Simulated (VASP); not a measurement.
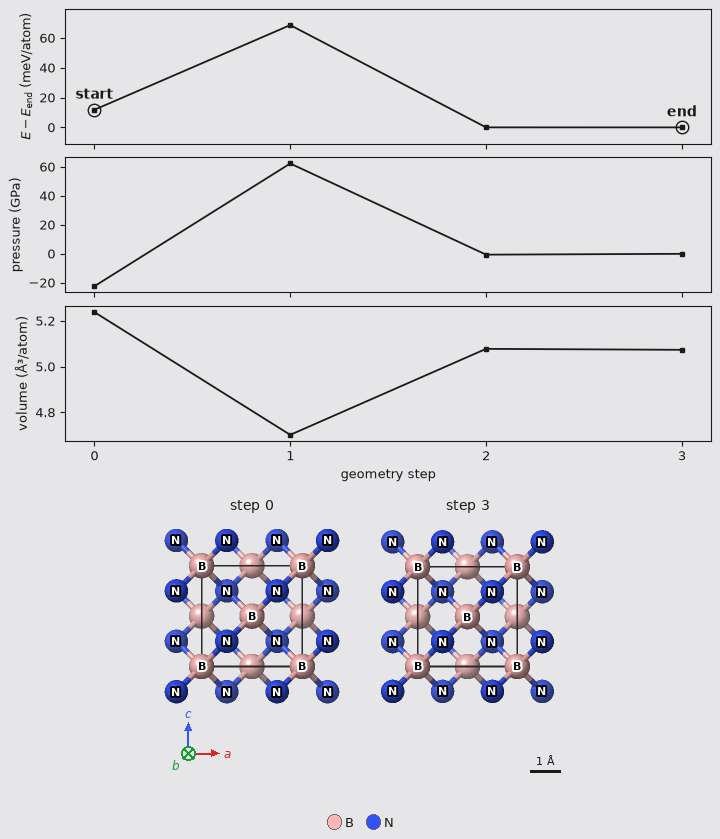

First and last geometry of a relaxation of solid BN (set up in F-43m), with the history of the run. A ball-and-stick model of the conventional cell (4 times the calculation's cell), seen along the b axis. Lengths and directions refer to the drawn axes.

The run lets cell and atoms move.

Level of theory: Kohn-Sham DFT of a periodic cell, PBE, VASP PAW PBE potentials, recommended in VASP.

Input
```
PREC     = Accurate       # precision mode
ENCUT    = 250            # plane-wave cutoff, eV
EDIFF    = 1E-7           # SCF threshold, eV
ISMEAR   = 0              # smearing method
SIGMA    = 0.02           # smearing width, eV
LREAL    = F              # projectors in reciprocal space
LASPH    = T              # aspherical terms in the spheres
NELM     = 80             # most SCF steps
ALGO     = Fast           # electronic algorithm
ISIF     = 3              # what is computed and relaxed
LWAVE    = F              # write WAVECAR
LCHARG   = F              # write CHGCAR
GGA      = PE             # functional
IBRION   = 2              # ionic algorithm
NSW      = 80             # ionic steps
EDIFFG   = -0.002         # ionic threshold
```

Command:
```bash
cat potpaw_PBE.64/B/POTCAR potpaw_PBE.64/N/POTCAR > POTCAR
mpirun -np 1 vasp_std > vasp.out
```

Read the history and describe the run.

Answer. It converged. After 3 geometry steps the energy has fallen by 11.8 meV per atom. All forces vanish by symmetry, so only the cell relaxes. Pressure: −22.42 GPa at the start and −0.06 GPa at the end. No atom moves by more than 0.005 Å relative to the cell. The drawn cell changes as follows: a = b = c 3.473 → 3.437 Å (−1.1 %); the volume changes by −3.1 %. Among the contacts that change: B–N 1.504 → 1.488 Å. The space group stays F-43m (No. 216). At step 1 the optimiser overshot: the energy rose above the start, and the next steps came back.

| step | E − E(0), meV/atom | pressure, GPa | volume, Å³/atom |
| --- | --- | --- | --- |
| 0 | 0.00 | -22.42 | 5.238 |
| 1 | 56.82 | 62.29 | 4.702 |
| 2 | -11.81 | -0.63 | 5.078 |
| 3 | -11.82 | -0.06 | 5.073 |

Run time: the PBE cell relaxation behind this (2 atoms in its input) took 4 s of wall time on one MPI rank of Intel Xeon 6975P-C (Granite Rapids). The host was shared with other jobs.

A second look at the settings:

A setting needs another look in the VASP run above. ENCUT = 250 eV lies below the default cutoff (ENMAX) of the N potential. An incomplete basis shows most in the stress, where it acts as a false pressure (Pulay stress), and so also in a relaxed cell. The usual choice for stresses is about 1.3 times the largest ENMAX.

The run was repeated with this line in the INCAR, and nothing else changed:

```
ENCUT = 520
```

|  | first run | second run |
| --- | --- | --- |
| relaxed volume per atom (Å³) | 5.07 | 5.95 |
| relaxed length of the first cell vector (Å) | 2.430 | 2.563 |
| gap on the k mesh (eV) | 4.57 | 4.45 |

With the change the relaxed volume per atom grows by 0.88 Å³ (17 %) and the gap falls by 0.12 eV. As far as this setting goes, the second run's values are the better ones. But the second run ends far from its input cell, whose plane waves it kept, so it should be relaxed again from there. The other settings and the input cell are as before, and weren't tested. The table's cell vectors are those of the input file, which needn't be the axes named or drawn above.

Both runs used VASP 6.6.1, the later one in a build with local bug fixes that don't change this comparison. The second took 17 s on one core of an Intel Xeon 6975P-C, on a shared host.
